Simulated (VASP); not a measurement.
# SbW2 in VASP: settings compared

One crystal, SbW2, is run at these levels: rev-vdW-DF2, LDA; tasks: relaxation of cell and atoms.

All numbers are computed with VASP 6.6.1; they aren't measurements. The cell comes from a database or a generator and needn't be the stable form of this composition. Logs are shortened: lines on timing, memory, paths and dates and some standing lists are left out, and cuts for length are marked.

## (1) The structure

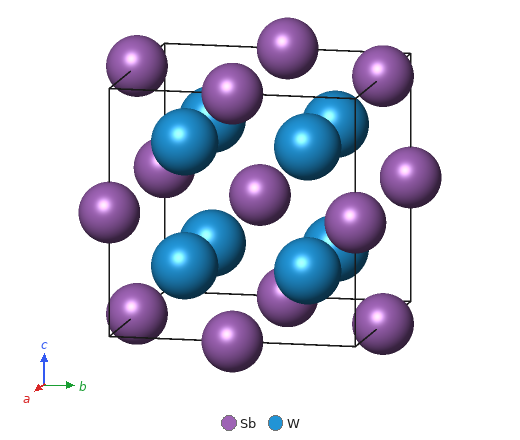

The structure, seen slightly off an axis (antimony purple, tungsten blue).

The cell comes from a database or a generator and needn't be the stable form of this composition.

## (2) Relaxation of cell and atoms, rev-vdW-DF2

The input, INCAR:

```
SYSTEM = SbW2
  PREC = Accurate
  ENCUT = 600
  EDIFF = 1E-6
  ISMEAR = -1
  SIGMA = 0.05
  LREAL = .False.
  LASPH = .True.
  NELM = 100
  ALGO = Fast
  ISIF = 3
  LWAVE = .False.
  LCHARG = .False.
  GGA = MK
  LUSE_VDW = .True.
  AGGAC = 0.0
  PARAM1 = 0.1234
  PARAM2 = 0.711357
  ZAB_VDW = -1.8867
  IBRION = 2
  NSW = 60
  EDIFFG = -0.02
```

The input, KPOINTS:

```
regular mesh
0
Gamma
  7 7 7
  0 0 0
```

The input, POSCAR:

```
SbW2
1.0
    0.0000000000      3.1330100000      3.1330100000
    3.1330100000      0.0000000000      3.1330100000
    3.1330100000      3.1330100000      0.0000000000
Sb W
1 2
Direct
    0.5000000000      0.5000000000      0.5000000000
    0.2500000000      0.2500000000      0.2500000000
    0.7500000000      0.7500000000      0.7500000000
```

Potentials or basis: VASP PAW PBE potentials, release 64 (Sb, W_sv).

Started as:

```bash
> cat potpaw_PBE.64/Sb/POTCAR potpaw_PBE.64/W_sv/POTCAR > POTCAR
> mpirun -np 1 vasp_std > vasp.out
```

OUTCAR:

```text
SYSTEM = SbW2
   PREC = Accurate
   ENCUT = 600
   EDIFF = 1E-6
   ISMEAR = -1
   LREAL = .False.
   LASPH = .True.
   NELM = 100
   ISIF = 3
   GGA = MK
   IBRION = 2
   NSW = 60
   EDIFFG = -0.02

 ion  position               nearest neighbor table
   1  0.500  0.500  0.500-   2 2.71   2 2.71   2 2.71   3 2.71   3 2.71   3 2.71   3 2.71   2 2.71

   2  0.250  0.250  0.250-   1 2.71   1 2.71   1 2.71   1 2.71   3 3.13   3 3.13   3 3.13   3 3.13
                             3 3.13   3 3.13
   3  0.750  0.750  0.750-   1 2.71   1 2.71   1 2.71   1 2.71   2 3.13   2 3.13   2 3.13   2 3.13
                             2 3.13   2 3.13

  LATTYP: Found a face centered cubic cell.
 ALAT       =     6.2660200000

  Lattice vectors:

 A1 = (   0.0000000000,   3.1330100000,   3.1330100000)
 A2 = (   3.1330100000,   0.0000000000,   3.1330100000)
 A3 = (   3.1330100000,   3.1330100000,   0.0000000000)

Analysis of symmetry for initial positions (statically):
=====================================================================
 Subroutine PRICEL returns:
 Original cell was already a primitive cell.

 Routine SETGRP: Setting up the symmetry group for a
 face centered cubic supercell.

 Subroutine GETGRP returns: Found 48 space group operations
 (whereof 48 operations were pure point group operations)
 out of a pool of 48 trial point group operations.

The static configuration has the point symmetry O_h .

Analysis of symmetry for dynamics (positions and initial velocities):
=====================================================================
 Subroutine PRICEL returns:
 Original cell was already a primitive cell.

 Routine SETGRP: Setting up the symmetry group for a
 face centered cubic supercell.

 Subroutine GETGRP returns: Found 48 space group operations
 (whereof 48 operations were pure point group operations)
 out of a pool of 48 trial point group operations.

The dynamic configuration has the point symmetry O_h .

 Subroutine INISYM returns: Found 48 space group operations
 (whereof 48 operations are pure point group operations),
 and found     1 'primitive' translations

----------------------------------------------------------------------------------------

                                     Primitive cell

  volume of cell :      61.5057

  direct lattice vectors                    reciprocal lattice vectors
     0.000000000  3.133010000  3.133010000    -0.159590937  0.159590937  0.159590937
     3.133010000  0.000000000  3.133010000     0.159590937 -0.159590937  0.159590937
     3.133010000  3.133010000  0.000000000     0.159590937  0.159590937 -0.159590937

  length of vectors
     4.430745233  4.430745233  4.430745233     0.276419610  0.276419610  0.276419610

  position of ions in fractional coordinates (direct lattice)
     0.500000000  0.500000000  0.500000000
     0.250000000  0.250000000  0.250000000
     0.750000000  0.750000000  0.750000000

  ion indices of the primitive-cell ions
   primitive index   ion index
                 1           1
                 2           2
                 3           3

----------------------------------------------------------------------------------------

 KPOINTS: regular mesh

Automatic generation of k-mesh.
 Grid dimensions read from file:
 generate k-points for:    7    7    7

 Generating k-lattice:

  Cartesian coordinates                     Fractional coordinates (reciprocal lattice)
    -0.022798705  0.022798705  0.022798705     0.142857143  0.000000000  0.000000000
     0.022798705 -0.022798705  0.022798705     0.000000000  0.142857143  0.000000000
     0.022798705  0.022798705 -0.022798705     0.000000000  0.000000000  0.142857143

  Length of vectors
     0.039488516  0.039488516  0.039488516

  Shift w.r.t. Gamma in fractional coordinates (k-lattice)
     0.000000000  0.000000000  0.000000000

 Subroutine IBZKPT returns following result:
 ===========================================

 Found     20 irreducible k-points:

 Following reciprocal coordinates:
            Coordinates               Weight
  0.000000  0.000000  0.000000      1.000000
  0.142857  0.000000  0.000000      8.000000
  0.285714  0.000000  0.000000      8.000000
  0.428571  0.000000  0.000000      8.000000
  0.142857  0.142857  0.000000      6.000000
  0.285714  0.142857  0.000000     24.000000
[... 12 lines left out ...]
 -0.428571  0.428571  0.142857     24.000000
 -0.285714  0.428571  0.142857     24.000000
   k-points           NKPTS =     20   k-points in BZ     NKDIM =     20   number of bands    NBANDS=     20
   number of dos      NEDOS =    301   number of ions     NIONS =      3
   total plane-waves  NPLWV =  46656
   dimension x,y,z NGX =    36 NGY =   36 NGZ =   36
   dimension x,y,z NGXF=    72 NGYF=   72 NGZF=   72
   ions per type =               1   2
   NGX,Y,Z   is equivalent  to a cutoff of  13.51, 13.51, 13.51 a.u.
   NGXF,Y,Z  is equivalent  to a cutoff of  27.02, 27.02, 27.02 a.u.
 SYSTEM =  SbW2
   PREC   = accura    normal or accurate (medium, high low for compatibility)
   ISTART =      0    job   : 0-new  1-cont  2-samecut
   ICHARG =      2    charge: 1-file 2-atom 10-const
   ISPIN  =      1    spin polarized calculation?
   LNONCOLLINEAR =      F non collinear calculations
   LSORBIT =      F    spin-orbit coupling
   LASPH  =      T    aspherical Exc in radial PAW
   ENCUT  =  600.0 eV  44.10 Ry    6.64 a.u.   8.85  8.85  8.85*2*pi/ulx,y,z
   NELM   =    100;   NELMIN=  2; NELMDL= -5     # of ELM steps
   EDIFF  = 0.1E-05   stopping-criterion for ELM
   LREAL  =      F    real-space projection
   EDIFFG = -.2E-01   stopping-criterion for IOM
   NSW    =     60    number of steps for IOM
   IBRION =      2    ionic relax: 0-MD 1-quasi-New 2-CG
   NFREE  =      1    steps in history (QN), initial steepest desc. (CG)
   ISIF   =      3    stress and relaxation
   ISYM   =      2    0-nonsym 1-usesym 2-fastsym
   POTIM  = 0.5000    time-step for ionic-motion
   TEBEG  =    0.0;   TEEND  =   0.0 temperature during run
   PSTRESS=    0.0 pullay stress
   NELECT =      33.0000    total number of electrons
   NUPDOWN=      -1.0000    fix difference up-down
   EMIN   =  10.00;   EMAX   =-10.00  energy-range for DOS
   EFERMI =   0.00;   METHOD = LEGACY
   ISMEAR =    -1;   SIGMA  =   0.05  broadening in eV -4-tet -1-fermi 0-gaus
   EFERMI_NEDOS =   21; number of points for ismear=-14 and -15
   IALGO  =     68    algorithm
   IMIX   =      4    mixing-type and parameters
     AMIX     =   0.40;   BMIX     =  1.00
     AMIX_MAG =   1.60;   BMIX_MAG =  1.00
  volume/ion in A,a.u.               =      20.50       138.35
  Fermi-wavevector in a.u.,A,eV,Ry     =   1.330274  2.513853 24.077255  1.769628
  Thomas-Fermi vector in A             =   2.459373
   LORBIT       =      0    0 simple, 1 ext, 2 COOP (PROOUT), +10 PAW based schemes
   GGA     = MK    functional components
   LHFCALC =     F    Hartree Fock is set to
   AEXX    =    0.0000 exact exchange contribution
   IVDW_NL    =     1    kernel type
   BPARAM     = 6.3000
   IVDW    =     0    specifies the selected vdW correction
   LEPSILON=     F    determine dielectric tensor
   LRPA    =     F    only Hartree local field effects (RPA)
 conjugate gradient relaxation of ions
 non-spin polarized calculation
 RMM-DIIS sequential band-by-band and
  energy-cutoff  :      600.00
  volume of cell :       61.51
 maximum number of plane-waves:      2085
   NGX = 17   NGY = 17   NGZ = 17

--------------------------------------- Ionic step        1  -------------------------------------------

 number of electron      33.0000001 magnetization

 Free energy of the ion-electron system (eV)
  ---------------------------------------------------
  entropy T*S    EENTRO =        -0.03562768
  ext. energy  EPLUGINS =         0.00000000
  ---------------------------------------------------
  free energy    TOTEN  =       -18.57483160 eV

  energy without entropy =      -18.53920393  energy(sigma->0) =      -18.55701777

------------------------ aborting loop because EDIFF is reached ----------------------------------------

  FORCE on cell =-STRESS in cart. coord.  units (eV):
  Direction    XX          YY          ZZ          XY          YZ          ZX
  --------------------------------------------------------------------------------------
  -------------------------------------------------------------------------------------
  Total       -0.7054688     -0.7054688     -0.7054688      0.0000000      0.0000000      0.0000000
  in kB      -18.3769343    -18.3769343    -18.3769343      0.0000000      0.0000000      0.0000000
  external PRESSURE =     -18.3769343 kB  Pullay stress =       0.0000000 kB

 VOLUME and BASIS-vectors are now :
 -----------------------------------------------------------------------------
  energy-cutoff  :      600.00
  volume of cell :       61.51
      direct lattice vectors                 reciprocal lattice vectors
     0.000000000  3.133010000  3.133010000    -0.159590937  0.159590937  0.159590937
     3.133010000  0.000000000  3.133010000     0.159590937 -0.159590937  0.159590937
     3.133010000  3.133010000  0.000000000     0.159590937  0.159590937 -0.159590937
[... 48 lines left out ...]
  FREE ENERGIE OF THE ION-ELECTRON SYSTEM (eV)
  ---------------------------------------------------
  free  energy   TOTEN  =       -18.5593393954 eV

  energy  without entropy=      -18.5258035098  energy(sigma->0) =      -18.54257145

Total vdW correction in eV:      4.3167699

--------------------------------------- Ionic step        3  -------------------------------------------

 number of electron      33.0000000 magnetization

 Free energy of the ion-electron system (eV)
  ---------------------------------------------------
  entropy T*S    EENTRO =        -0.03496442
  ext. energy  EPLUGINS =         0.00000000
  ---------------------------------------------------
  free energy    TOTEN  =       -18.57853909 eV

  energy without entropy =      -18.54357467  energy(sigma->0) =      -18.56105688

 E-fermi :   9.3571     XC(G=0): -11.8395

 val. band max:        9.3352271055   @ k =  -0.4286   0.1429   0.0000
 cond. band min:       9.3636494616   @ k =   0.2857   0.2857   0.0000
 fundamental gap:      0.0284223560
 Fermi energy:         9.3571498308

 k-point     1 :       0.0000    0.0000    0.0000
  band No.  band energies     occupation
      1     -64.7000      2.00000
      2     -64.6683      2.00000
      3     -28.9929      2.00000
      4     -28.9929      2.00000
      5     -28.9929      2.00000
      6     -28.7985      2.00000
[... 12 lines left out ...]
     19      12.9155      0.00000
     20      12.9203      0.00000
[... 457 lines left out ...]
 POSITION                                       TOTAL-FORCE (eV/Angst)
 -----------------------------------------------------------------------------------
      3.12205      3.12205      3.12205         0.000000      0.000000     -0.000000
      1.56102      1.56102      1.56102        -0.000000     -0.000000      0.000000
      4.68307      4.68307      4.68307         0.000000     -0.000000     -0.000000
 -----------------------------------------------------------------------------------
    total drift:                                0.000000      0.000000      0.000000

  FREE ENERGIE OF THE ION-ELECTRON SYSTEM (eV)
  ---------------------------------------------------
  free  energy   TOTEN  =       -18.5785390932 eV

  energy  without entropy=      -18.5435746705  energy(sigma->0) =      -18.56105688

Total vdW correction in eV:      4.3642152

 reached required accuracy - stopping structural energy minimisation
```

It took 3.6 min on 1 thread of Intel Xeon 6975P-C (Granite Rapids), shared host; peak memory 0.48 GiB.

Results:

- Free energy: -18.5785 eV
- Relaxed volume: 20.29 Å³/atom
- Relaxed cell: a = 4.415 Å, b = 4.415 Å, c = 4.415 Å, α = 60.00°, β = 60.00°, γ = 60.00°
- Space group after relaxing: Fm-3m (No. 225)
- Energy gained by relaxing: 1.2 meV/atom
- Ionic steps: 3
- Pressure after relaxing: 0.0 GPa

Step by step:
| step | energy change (eV) | largest force (eV/Å) | pressure (GPa) | volume (Å³) |
| --- | --- | --- | --- | --- |
| 1 | 0.0000 | 0.0000 | -1.84 | 61.51 |
| 2 | 0.0155 | 0.0000 | 4.44 | 59.44 |
| 3 | -0.0037 | 0.0000 | -0.01 | 60.86 |

Final structure:
```
Sb W
1.0
     0.00000    3.12205    3.12205
     3.12205    0.00000    3.12205
     3.12205    3.12205    0.00000
Sb W
1 2
Direct
  0.50000 0.50000 0.50000
  0.25000 0.25000 0.25000
  0.75000 0.75000 0.75000
```

Caveat: the bands computed are all filled at some k points, so no gap is given; the PAW data sets were made with another functional, which shifts forces and pressure a little. The run has no spin-orbit coupling, so splittings on Sb, W are missing.

(Continued in part 2 of 2.)

A second look at the settings:

There is a warning in the output of the VASP run above:

```
Your highest band is occupied at some k-points! Unless you are
performing a calculation for an insulator or semiconductor, without
unoccupied bands, you have included TOO FEW BANDS!! Please increase
the parameter NBANDS in file INCAR to ensure that the highest band
is unoccupied at all k-points. It is always recommended to include
a few unoccupied bands to accelerate the convergence of
molecular-dynamics runs (even for insulators or semiconductors),
since the presence of unoccupied bands improves wavefunction
prediction and helps to suppress 'band-crossings'.
```

With 20 bands the highest one wasn't always empty. A run without an empty band can't tell whether further states should be occupied, and if they should, its results are off.

The run was repeated with this line in the INCAR, all else as before:

```
NBANDS = 28
```

The warning no longer appears.

|  | first run | second run |
| --- | --- | --- |
| energy per atom, σ → 0 (eV) | -6.1870 | -6.1870 |
| relaxed volume per atom (Å³) | 20.29 | 20.29 |
| relaxed length of the first cell vector (Å) | 4.415 | 4.415 |

Here the values hardly move, which could only be known by checking.

Both runs used VASP 6.6.1, the later one in a build with local bug fixes. The second took 18 min on one core of an Intel Xeon Platinum 8375C, on a shared host.
